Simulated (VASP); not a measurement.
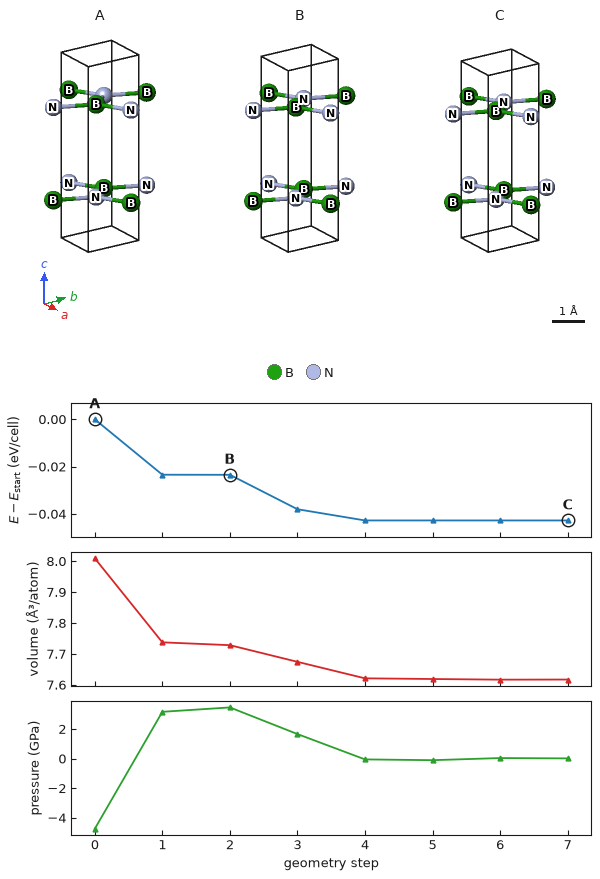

Frames of a relaxation of solid BN (set up in P6_3/mmc), marked on the history of the run. The picture is a ball-and-stick view of the cell of the calculation, seen slightly off an axis.

The run lets cell and atoms move.

Theory: Kohn-Sham DFT of a periodic cell, PBE with D3(BJ), VASP PAW PBE potentials, recommended (VASP 6.6.1).

The input:
```
  PREC = Accurate
  ENCUT = 350
  EDIFF = 1E-7
  ISMEAR = 0
  SIGMA = 0.02
  LREAL = F
  LASPH = T
  NELM = 100
  ALGO = Fast
  ISIF = 3
  LWAVE = F
  LCHARG = F
  GGA = PE
  IVDW = 12
  IBRION = 2
  NSW = 80
  EDIFFG = -0.002
```

Run as
```bash
cat potpaw_PBE.64/B/POTCAR potpaw_PBE.64/N/POTCAR > POTCAR
mpirun -np 1 vasp_std > vasp.out
```

Question: Describe the path.

Answer: The energy falls by 42.7 meV per cell of the calculation in 7 geometry steps. All forces vanish by symmetry, so only the cell relaxes. Pressure: −4.74 GPa at the start and 0.02 GPa at the end. The atoms keep their places relative to the cell (all moves are under 0.005 Å). Cell: a = b 2.489 → 2.487 Å (−0.1 %), c 5.972 → 5.690 Å (−4.7 %). Volume −4.9 %. The space group stays P6_3/mmc (No. 194). It ran on 1 thread of Intel(R) Xeon(R) 6975P-C (Granite Rapids) (shared host). From step 0 to 2: volume −3.5 %, energy −23.4 meV per cell of the calculation. From step 2 to 7: volume −1.4 %, energy −19.3 meV per cell of the calculation.

The PBE+D3(BJ) cell relaxation behind this (4 atoms in its input) needed 33 s of wall time on one MPI rank of Intel Xeon 6975P-C (Granite Rapids). The machine was shared with other jobs.

Refining the calculation:

A setting needs another look in the VASP run above. ENCUT = 350 eV lies below the default cutoff (ENMAX) of the N potential. An incomplete basis shows most in the stress, where it acts as a false pressure (Pulay stress), and so also in a relaxed cell. The usual choice for stresses is about 1.3 times the largest ENMAX.

The run was repeated with this line in the INCAR, all else as before:

```
ENCUT = 520
```

|  | first run | second run |
| --- | --- | --- |
| relaxed volume per atom (Å³) | 7.62 | 8.78 |
| relaxed length of the first cell vector (Å) | 2.487 | 2.506 |
| relaxed length of the third cell vector (Å) | 5.690 | 6.455 |
| gap on the k mesh (eV) | 4.07 | 4.23 |

With the change the relaxed volume per atom grows by 1.16 Å³ (15 %) and the gap rises by 0.16 eV. As far as this setting goes, the second run's values are the better ones. But the second run ends far from its input cell, whose plane waves it kept, so it should be relaxed again from there. The other settings and the input cell are as before, and weren't tested.

Both runs used VASP 6.6.1, the later one in a build with local bug fixes that don't change this comparison. The second took 125 s on one core of an Intel Xeon 6975P-C, on a shared host.
